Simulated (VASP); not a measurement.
# Run report: InGa3N4, geometry relaxation (part 4 of 5)

InGa3N4 (Cm, 8 atoms in the cell); Kohn-Sham DFT of a periodic cell, LDA, VASP PAW LDA potentials, recommended, no spin polarisation (VASP 6.6.1); cutoff 300 eV, 6×4×6 k-mesh, Gaussian smearing of 0.02 eV. 

Geometry of the input (Å; fractional positions):
```
-1.6384  2.8378  0.0000
-4.9153  -2.8378  0.0000
3.2769  0.0000  5.3355
In 0.2495  0.9162  0.4991
Ga 0.7495  0.4162  0.4991
Ga 0.4995  0.8329  0.9991
Ga 0.9995  0.3329  0.9991
N  0.9380  0.6046  0.8759
N  0.4380  0.1046  0.8759
N  0.1880  0.5213  0.3759
N  0.6880  0.0213  0.3759
```

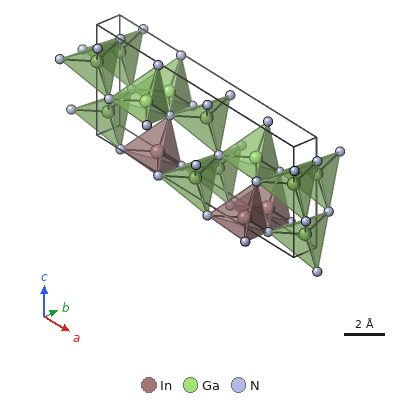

Figure 1. The structure as given in the input (polyhedral view of the cell 2 times as large as that of the calculation, set on its symmetry axes, seen slightly off an axis; polyhedra are completed across the faces of the cell). An atom can appear more than once, as a periodic image.

## Parts of OUTCAR, continued
```
  FORCE on cell =-STRESS in cart. coord.  units (eV):
  Direction    XX          YY          ZZ          XY          YZ          ZX
  --------------------------------------------------------------------------------------
  -------------------------------------------------------------------------------------
  Total       -0.0387504     -0.0482030      0.0003715      0.0081862      0.0025438      0.0044058
  in kB       -0.6896501     -0.8578799      0.0066113      0.1456913      0.0452718      0.0784116
  external PRESSURE =      -0.5136396 kB  Pullay stress =       0.0000000 kB

 VOLUME and BASIS-vectors are now :
 -----------------------------------------------------------------------------
  energy-cutoff  :      300.00
  volume of cell :       90.02
      direct lattice vectors                 reciprocal lattice vectors
    -1.581850320  2.739845130 -0.000000000    -0.158168305  0.273665620  0.096579989
    -4.760035929 -2.748208025 -0.008249753    -0.157687729 -0.091041053  0.096852265
     3.177652811  0.008055290  5.181192387    -0.000251078 -0.000144960  0.193159978

 POSITION                                       TOTAL-FORCE (eV/Angst)
 -----------------------------------------------------------------------------------
     -3.18022     -1.83610      2.59384        -0.018614     -0.010747     -0.001268
     -1.56468      0.92320      2.57768        -0.014329     -0.008273      0.003718
     -1.58183     -0.91327      5.12482         0.018697      0.010795     -0.014408
     -1.58890     -0.91735      0.04601         0.000915      0.000528     -0.003541
     -1.56163      0.92496      4.51700         0.014552      0.008401     -0.023320
      1.57664      0.91027      4.65921        -0.003828     -0.002210      0.027798
     -1.49576     -0.86358      1.94439         0.003031      0.001750      0.004950
     -0.08625      1.77677      1.82147        -0.000424     -0.000245      0.006069
 -----------------------------------------------------------------------------------
    total drift:                               -0.000362     -0.000225     -0.001916

  FREE ENERGIE OF THE ION-ELECTRON SYSTEM (eV)
  ---------------------------------------------------
  free  energy   TOTEN  =       -54.5075143891 eV

  energy  without entropy=      -54.5075143891  energy(sigma->0) =      -54.50751439

--------------------------------------- Ionic step       19  -------------------------------------------

 number of electron      72.0000002 magnetization

------------------------ aborting loop because EDIFF is reached ----------------------------------------

  FORCE on cell =-STRESS in cart. coord.  units (eV):
  Direction    XX          YY          ZZ          XY          YZ          ZX
  --------------------------------------------------------------------------------------
  -------------------------------------------------------------------------------------
  Total        0.0073857     -0.0260914      0.0758438      0.0289920     -0.0018937     -0.0032800
  in kB        0.1314632     -0.4644157      1.3499900      0.5160463     -0.0337066     -0.0583823
  external PRESSURE =       0.3390125 kB  Pullay stress =       0.0000000 kB

 VOLUME and BASIS-vectors are now :
 -----------------------------------------------------------------------------
  energy-cutoff  :      300.00
  volume of cell :       90.01
      direct lattice vectors                 reciprocal lattice vectors
    -1.582119104  2.740310678 -0.000000000    -0.158146763  0.273616051  0.096596494
    -4.759409058 -2.747846101 -0.008595943    -0.157713820 -0.091056116  0.096880326
     3.177756422  0.007804744  5.180481884    -0.000261694 -0.000151089  0.193192989

 POSITION                                       TOTAL-FORCE (eV/Angst)
 -----------------------------------------------------------------------------------
     -3.17988     -1.83591      2.59333        -0.023588     -0.013618     -0.004906
     -1.56467      0.92351      2.57704        -0.015967     -0.009219      0.000848
     -1.58106     -0.91282      5.12356         0.016893      0.009753     -0.012978
     -1.58864     -0.91720      0.04594         0.002321      0.001340     -0.004751
     -1.56137      0.92542      4.51606         0.014857      0.008577     -0.022102
      1.57672      0.91032      4.65870        -0.005104     -0.002947      0.031998
     -1.49568     -0.86353      1.94414         0.009621      0.005555      0.005105
     -0.08625      1.77708      1.82117         0.000967      0.000558      0.006788
 -----------------------------------------------------------------------------------
    total drift:                               -0.000788     -0.000466     -0.000023

  FREE ENERGIE OF THE ION-ELECTRON SYSTEM (eV)
  ---------------------------------------------------
  free  energy   TOTEN  =       -54.5075286307 eV

  energy  without entropy=      -54.5075286307  energy(sigma->0) =      -54.50752863

--------------------------------------- Ionic step       20  -------------------------------------------

 number of electron      72.0000003 magnetization

 Free energy of the ion-electron system (eV)
  ---------------------------------------------------
  ext. energy  EPLUGINS =         0.00000000
  ---------------------------------------------------
  free energy    TOTEN  =       -54.50762943 eV

  energy without entropy =      -54.50762943  energy(sigma->0) =      -54.50762943

 E-fermi :   6.9037     XC(G=0): -12.3630

 val. band max:        6.7965043369   @ k =   0.0000   0.0000   0.0000
 cond. band min:       8.2258239145   @ k =   0.0000   0.0000   0.0000
 fundamental gap:      1.4293195776
 Fermi energy:         6.9036971432

 k-point     1 :       0.0000    0.0000    0.0000
  band No.  band energies     occupation
      1      -9.7289      2.00000
      2      -8.8877      2.00000
      3      -8.7930      2.00000
      4      -8.5541      2.00000
      5      -7.0391      2.00000
      6      -7.0348      2.00000
      7      -7.0286      2.00000
      8      -6.9940      2.00000
      9      -6.9380      2.00000
     10      -6.9019      2.00000
     11      -6.8761      2.00000
     12      -6.8400      2.00000
     13      -6.7150      2.00000
     14      -6.7148      2.00000
     15      -6.6918      2.00000
     16      -6.6824      2.00000
     17      -6.6149      2.00000
     18      -6.5405      2.00000
     19      -6.3834      2.00000
     20      -6.3121      2.00000
     21      -6.1808      2.00000
     22      -5.2961      2.00000
     23      -4.8784      2.00000
     24      -4.6637      2.00000
     25      -0.8369      2.00000
     26      -0.3968      2.00000
     27       0.0104      2.00000
     28       4.3236      2.00000
     29       4.4476      2.00000
     30       4.5602      2.00000
     31       4.6868      2.00000
     32       5.4915      2.00000
     33       5.6016      2.00000
     34       6.5855      2.00000
     35       6.6843      2.00000
     36       6.7965      2.00000
     37       8.2258      0.00000
     38      10.6902      0.00000
     39      10.7045      0.00000
     40      11.2684      0.00000
     41      14.0847      0.00000
     42      14.7409      0.00000
     43      15.6676      0.00000

 k-point     2 :       0.1667    0.0000   -0.0000
  band No.  band energies     occupation
      1      -9.5128      2.00000
      2      -8.8429      2.00000
      3      -8.7755      2.00000
      4      -8.5364      2.00000
      5      -7.0139      2.00000
      6      -6.9941      2.00000
      7      -6.9670      2.00000
      8      -6.9565      2.00000
      9      -6.8963      2.00000
     10      -6.8786      2.00000
     11      -6.8605      2.00000
     12      -6.8114      2.00000
     13      -6.7379      2.00000
     14      -6.7248      2.00000
     15      -6.6954      2.00000
     16      -6.6776      2.00000
     17      -6.6316      2.00000
     18      -6.5350      2.00000
     19      -6.4499      2.00000
     20      -6.2971      2.00000
     21      -6.2640      2.00000
     22      -5.1520      2.00000
     23      -4.7746      2.00000
     24      -4.4431      2.00000
     25      -0.4189      2.00000
     26      -0.1808      2.00000
     27       0.3171      2.00000
     28       2.8466      2.00000
     29       3.4535      2.00000
     30       4.2391      2.00000
     31       4.5571      2.00000
     32       4.8390      2.00000
     33       4.9977      2.00000
     34       5.5496      2.00000
     35       6.3774      2.00000
     36       6.4706      2.00000
     37       9.5548      0.00000
     38      11.5294      0.00000
     39      11.8417      0.00000
     40      12.3169      0.00000
     41      14.4260      0.00000
     42      14.8353      0.00000
     43      15.0775      0.00000

 k-point     3 :       0.3333   -0.0000   -0.0000
  band No.  band energies     occupation
      1      -9.0879      2.00000
      2      -8.7895      2.00000
      3      -8.7333      2.00000
      4      -8.5227      2.00000
      5      -6.9574      2.00000
      6      -6.9455      2.00000
      7      -6.9366      2.00000
      8      -6.8777      2.00000
      9      -6.8606      2.00000
     10      -6.8500      2.00000
     11      -6.7898      2.00000
     12      -6.7635      2.00000
     13      -6.7357      2.00000
     14      -6.7000      2.00000
     15      -6.6537      2.00000
     16      -6.6299      2.00000
     17      -6.5756      2.00000
     18      -6.5263      2.00000
     19      -6.4150      2.00000
     20      -6.3630      2.00000
     21      -6.1270      2.00000
     22      -4.8875      2.00000
     23      -4.6056      2.00000
     24      -4.1836      2.00000
     25       0.1872      2.00000
     26       0.2970      2.00000
     27       0.8981      2.00000
     28       1.5058      2.00000
     29       2.4995      2.00000
     30       2.8047      2.00000
     31       3.0814      2.00000
     32       4.0506      2.00000
     33       4.5334      2.00000
     34       4.7348      2.00000
     35       5.5248      2.00000
     36       5.8063      2.00000
     37      11.0753      0.00000
     38      12.6406      0.00000
     39      13.0792      0.00000
     40      13.2906      0.00000
     41      13.5857      0.00000
     42      13.8178      0.00000
     43      14.4482      0.00000

 k-point     4 :       0.5000   -0.0000    0.0000
  band No.  band energies     occupation
      1      -8.9300      2.00000
      2      -8.7302      2.00000
      3      -8.7167      2.00000
      4      -8.5330      2.00000
      5      -6.9649      2.00000
      6      -6.9507      2.00000
      7      -6.9017      2.00000
      8      -6.8832      2.00000
      9      -6.8555      2.00000
     10      -6.8338      2.00000
     11      -6.7711      2.00000
     12      -6.7491      2.00000
     13      -6.7095      2.00000
     14      -6.6732      2.00000
     15      -6.6357      2.00000
     16      -6.6032      2.00000
     17      -6.5738      2.00000
     18      -6.4724      2.00000
     19      -6.4303      2.00000
     20      -6.2443      2.00000
     21      -5.4192      2.00000
     22      -5.2031      2.00000
     23      -4.5573      2.00000
     24      -4.1943      2.00000
     25      -0.0023      2.00000
     26       0.5252      2.00000
     27       1.0123      2.00000
     28       1.4518      2.00000
     29       2.3420      2.00000
     30       2.4636      2.00000
     31       3.3057      2.00000
     32       3.3617      2.00000
     33       4.0072      2.00000
     34       4.0916      2.00000
     35       4.8691      2.00000
     36       5.3288      2.00000
     37      12.0478      0.00000
     38      12.1911      0.00000
     39      12.5747      0.00000
     40      12.9003      0.00000
     41      14.1010      0.00000
     42      14.3823      0.00000
     43      14.7664      0.00000

 k-point     5 :       0.0000    0.2500    0.0000
  band No.  band energies     occupation
      1      -9.5443      2.00000
      2      -8.8764      2.00000
      3      -8.8329      2.00000
      4      -8.5818      2.00000
      5      -7.0263      2.00000
      6      -7.0176      2.00000
      7      -6.9823      2.00000
      8      -6.9547      2.00000
      9      -6.9204      2.00000
     10      -6.8811      2.00000
     11      -6.8568      2.00000
     12      -6.8559      2.00000
     13      -6.7259      2.00000
     14      -6.7223      2.00000
     15      -6.7017      2.00000
     16      -6.6915      2.00000
     17      -6.5967      2.00000
     18      -6.5815      2.00000
     19      -6.4183      2.00000
     20      -6.3605      2.00000
     21      -6.1868      2.00000
     22      -5.6252      2.00000
     23      -5.1215      2.00000
     24      -4.9583      2.00000
     25      -0.2969      2.00000
     26       0.2823      2.00000
     27       1.0471      2.00000
     28       3.5405      2.00000
     29       4.2908      2.00000
     30       4.4401      2.00000
     31       4.8954      2.00000
     32       5.0339      2.00000
     33       5.2922      2.00000
     34       5.4287      2.00000
     35       6.3948      2.00000
     36       6.6021      2.00000
     37       9.5018      0.00000
     38      10.7676      0.00000
     39      11.4439      0.00000
     40      12.0423      0.00000
     41      13.6516      0.00000
     42      14.7236      0.00000
     43      15.2476      0.00000

 [... the levels of 18 k-points are left out ...]

 k-point    24 :      -0.3333    0.2500    0.1667
  band No.  band energies     occupation
      1      -9.0622      2.00000
      2      -8.7882      2.00000
      3      -8.7380      2.00000
      4      -8.5293      2.00000
      5      -6.9650      2.00000
      6      -6.9375      2.00000
      7      -6.9283      2.00000
      8      -6.9000      2.00000
      9      -6.8688      2.00000
     10      -6.8244      2.00000
     11      -6.7798      2.00000
     12      -6.7642      2.00000
     13      -6.7401      2.00000
     14      -6.6761      2.00000
     15      -6.6521      2.00000
     16      -6.6323      2.00000
     17      -6.5695      2.00000
     18      -6.5192      2.00000
     19      -6.3923      2.00000
     20      -6.3078      2.00000
     21      -6.0909      2.00000
     22      -5.0424      2.00000
     23      -4.6625      2.00000
     24      -4.2805      2.00000
     25      -0.0245      2.00000
     26       0.3141      2.00000
     27       0.7010      2.00000
     28       1.8100      2.00000
     29       2.3995      2.00000
     30       3.0043      2.00000
     31       3.5001      2.00000
     32       4.0942      2.00000
     33       4.3945      2.00000
     34       4.9798      2.00000
     35       5.6102      2.00000
     36       5.8754      2.00000
     37      10.7659      0.00000
     38      11.8462      0.00000
     39      12.3998      0.00000
     40      12.9958      0.00000
     41      13.5340      0.00000
     42      14.2462      0.00000
     43      14.7185      0.00000

 [... further k-points ...]

------------------------ aborting loop because EDIFF is reached ----------------------------------------

  FORCE on cell =-STRESS in cart. coord.  units (eV):
  Direction    XX          YY          ZZ          XY          YZ          ZX
  --------------------------------------------------------------------------------------
  -------------------------------------------------------------------------------------
  Total       -0.0082053     -0.0188992      0.0215372      0.0092612      0.0030992      0.0053680
  in kB       -0.1460510     -0.3363980      0.3833515      0.1648454      0.0551644      0.0955478
  external PRESSURE =      -0.0330325 kB  Pullay stress =       0.0000000 kB

 VOLUME and BASIS-vectors are now :
 -----------------------------------------------------------------------------
  energy-cutoff  :      300.00
  volume of cell :       90.01
      direct lattice vectors                 reciprocal lattice vectors
    -1.582278644  2.740587010 -0.000000000    -0.158137474  0.273584619  0.096595359
    -4.758889317 -2.747546029 -0.009031534    -0.157737714 -0.091069912  0.096893607
     3.177930777  0.007721187  5.180761850    -0.000274981 -0.000158761  0.193190717

 POSITION                                       TOTAL-FORCE (eV/Angst)
 -----------------------------------------------------------------------------------
     -3.18033     -1.83616      2.59316        -0.006847     -0.003953      0.011853
     -1.56507      0.92346      2.57681        -0.007731     -0.004463     -0.008766
     -1.57965     -0.91201      5.12272         0.004922      0.002842      0.001797
     -1.58834     -0.91703      0.04573         0.003152      0.001820      0.007261
     -1.56058      0.92606      4.51527         0.011675      0.006741     -0.011930
      1.57678      0.91036      4.66003         0.004422      0.002553      0.010986
     -1.49545     -0.86340      1.94446        -0.000666     -0.000385     -0.000667
     -0.08606      1.77737      1.82138        -0.008926     -0.005154     -0.010534
 -----------------------------------------------------------------------------------
    total drift:                                0.000584      0.000336     -0.000222

  FREE ENERGIE OF THE ION-ELECTRON SYSTEM (eV)
  ---------------------------------------------------
  free  energy   TOTEN  =       -54.5076294304 eV

  energy  without entropy=      -54.5076294304  energy(sigma->0) =      -54.50762943

 reached required accuracy - stopping structural energy minimisation
```

## CONTCAR
```
InGa3N4
   1.00000000000000
    -1.5822786443285499    2.7405870098627121   -0.0000000000421732
    -4.7588893167624882   -2.7475460286399476   -0.0090315341327206
     3.1779307765077043    0.0077211867146321    5.1807618501839299
  In              Ga              N
     1     3     4
Direct
     0.2510700549187374    0.9201369099825304    0.5021401198370914
     0.7490502041814528    0.4124484822430873    0.4981004183630054
     0.4951207592242578    0.8285860878194148    0.9902415084483573
     0.0047089680381472    0.3384852474709293    0.0094179260767540
     0.9362948662793018    0.5993274683577324    0.8725897425585933
     0.4498478849063302    0.1199022328152054    0.8996957798142460
     0.1880995627971127    0.5029232771161641    0.3761991155974340
     0.6758076996546599    0.0281902941949361    0.3516153893045183

  0.00000000E+00  0.00000000E+00  0.00000000E+00
  0.00000000E+00  0.00000000E+00  0.00000000E+00
  0.00000000E+00  0.00000000E+00  0.00000000E+00
  0.00000000E+00  0.00000000E+00  0.00000000E+00
  0.00000000E+00  0.00000000E+00  0.00000000E+00
  0.00000000E+00  0.00000000E+00  0.00000000E+00
  0.00000000E+00  0.00000000E+00  0.00000000E+00
  0.00000000E+00  0.00000000E+00  0.00000000E+00
```

(Continued in part 5 of 5.)

Timing: the LDA cell relaxation behind this (8 atoms in its input) took 16 min on 2 MPI ranks of Intel Xeon Platinum 8259CL (Skylake/Cascade Lake). The command was `mpirun -np 2 vasp_std > vasp.out`. The host was shared with other jobs, which can slow a run.

Checking the settings:

There is a fault in the input of the VASP run above. ENCUT = 300 eV lies below the default cutoff (ENMAX) of the N potential. An incomplete basis shows most in the stress, where it acts as a false pressure (Pulay stress), and so also in a relaxed cell. The usual choice for stresses is about 1.3 times the largest ENMAX.

So the calculation was run again with this line in the INCAR, all else as before:

```
ENCUT = 520
```

|  | first run | second run |
| --- | --- | --- |
| relaxed volume per atom (Å³) | 11.25 | 12.06 |
| relaxed length of the first cell vector (Å) | 3.165 | 3.238 |
| relaxed length of the second cell vector (Å) | 5.495 | 5.629 |
| relaxed length of the third cell vector (Å) | 6.078 | 6.221 |
| gap on the k mesh (eV) | 1.43 | 1.16 |

With the change the relaxed volume per atom grows by 0.81 Å³ (7.2 %) and the gap falls by 0.27 eV. As far as this setting goes, the second run's values are the better ones. The other settings and the input cell are as before, and weren't tested.

Both runs used VASP 6.6.1, the later one in a build with local bug fixes that don't change this comparison. The second took 48 min on one core of an Intel Xeon Platinum 8259CL, on a shared host.
